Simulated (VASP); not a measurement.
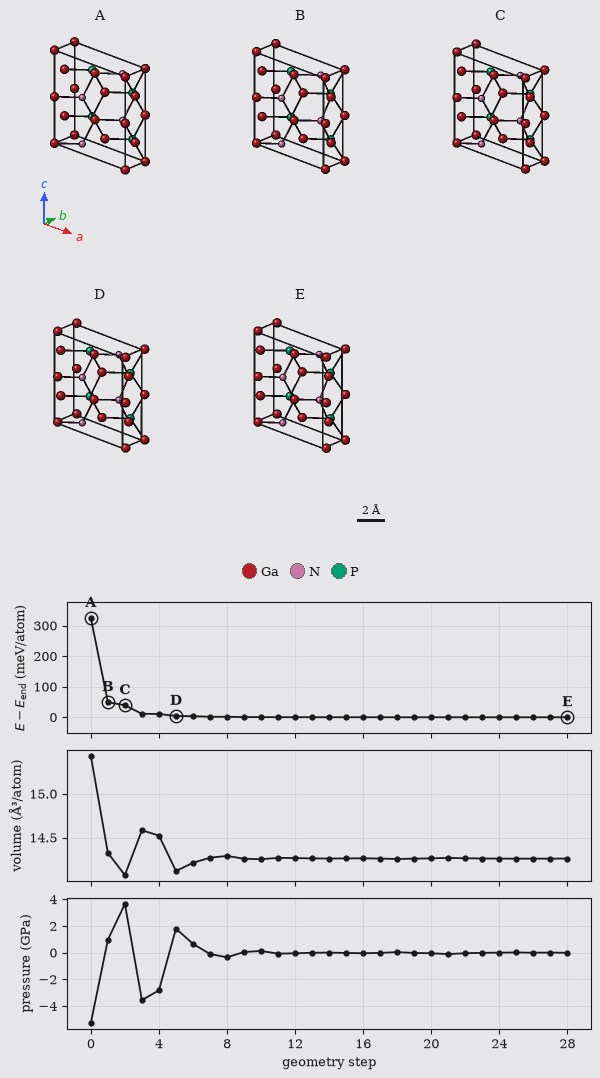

Frames of a relaxation of a crystal of Ga2PN (a generated structure, set up in Cm), marked on the history of the run. A ball-and-stick model of the cell of the calculation, seen slightly off an axis.

The run lets cell and atoms move.

Method: VASP 6.6.1, Kohn-Sham DFT of a periodic cell, LDA, VASP PAW LDA potentials, recommended.

The input:
```
SYSTEM = Ga2PN
PREC     = Accurate       ! precision mode
ENCUT    = 300            ! plane-wave cutoff, eV
EDIFF    = 1E-7           ! SCF threshold, eV
ISMEAR   = 0              ! smearing method
SIGMA    = 0.02           ! smearing width, eV
LREAL    = .False.        ! projectors in reciprocal space
LASPH    = .True.         ! aspherical terms in the spheres
NELM     = 80             ! most SCF steps
ALGO     = Normal         ! electronic algorithm
ISIF     = 3              ! what is computed and relaxed
LWAVE    = .False.        ! write WAVECAR
LCHARG   = .False.        ! write CHGCAR
GGA      = CA             ! functional
IBRION   = 2              ! ionic algorithm
NSW      = 40             ! ionic steps
EDIFFG   = -0.01          ! ionic threshold
KPAR     = 4
```

Launched with:
```bash
cat potpaw_LDA.64/Ga_d/POTCAR potpaw_LDA.64/N/POTCAR potpaw_LDA.64/P/POTCAR > POTCAR
mpirun -np 8 vasp_std > vasp.out
```

### Describe the path.

Over 28 geometry steps the energy falls by 325 meV per atom. Largest force component: 4.4 eV/Å at the start, 0.0038 eV/Å at the end. Pressure: −5.27 GPa at the start and 0.00 GPa at the end. The largest moves relative to the cell, 0.32 Å, are those of Ga atoms. By element the largest moves are Ga 0.32 Å, N 0.14 Å, P 0.08 Å. The drawn cell changes as follows: a 6.098 → 5.922 Å (−2.9 %), b 6.098 → 5.950 Å (−2.4 %), c 7.042 → 6.891 Å (−2.1 %), β 106.8° → 106.9°, γ 99.6° → 100.3°; the volume changes by −7.6 %. Among the contacts that change: Ga–N 2.156 → 1.918 Å, Ga–N 2.156 → 1.952 Å, Ga–N 2.156 → 1.994 Å, Ga–P 2.156 → 2.280 Å. Among the angles between lasting bonds that change: N–Ga–N 109.5° → 122.4°, P–Ga–P 109.5° → 97.1°, Ga–N–Ga 109.5° → 119.5°. The space group stays Cm (No. 8). From step 0 to 1: Ga atoms move most (0.20 Å), volume −7.2 %, energy −275 meV per atom. From step 1 to 2: Ga atoms move most (0.05 Å), volume −1.8 %, energy −10.2 meV per atom. From step 2 to 5: N atoms move most (0.11 Å), volume +0.3 %, energy −35.0 meV per atom. From step 5 to 28: P atoms move most (0.05 Å), volume +1.0 %, energy −4.3 meV per atom.

The LDA cell relaxation behind this (16 atoms in its input) took 3.8 min of wall time on 8 MPI ranks of Intel Xeon Platinum 8488C (Sapphire Rapids). The host was shared with other jobs.

Follow-up:

A setting needs another look in the VASP run above. ENCUT = 300 eV lies below the default cutoff (ENMAX) of the N potential. An incomplete basis shows most in the stress, where it acts as a false pressure (Pulay stress), and so also in a relaxed cell. The usual choice for stresses is about 1.3 times the largest ENMAX.

So the calculation was run again with this line in the INCAR, and nothing else changed:

```
ENCUT = 520
```

|  | first run | second run |
| --- | --- | --- |
| relaxed volume per atom (Å³) | 14.26 | 14.89 |
| relaxed length of the first cell vector (Å) | 5.922 | 6.002 |
| relaxed length of the second cell vector (Å) | 5.950 | 6.039 |
| relaxed length of the third cell vector (Å) | 6.891 | 6.995 |
| gap on the k mesh (eV) | 0.51 | 0.40 |

With the change the relaxed volume per atom grows by 0.63 Å³ (4.4 %) and the gap falls by 0.11 eV. As far as this setting goes, the second run's values are the better ones. The other settings and the input cell are as before, and weren't tested. The table's cell vectors are those of the input file, which needn't be the axes named or drawn above.

Both runs used VASP 6.6.1, the later one in a build with local bug fixes that don't change this comparison. The second took 43 min on one core of an Intel Xeon 6975P-C, on a shared host.
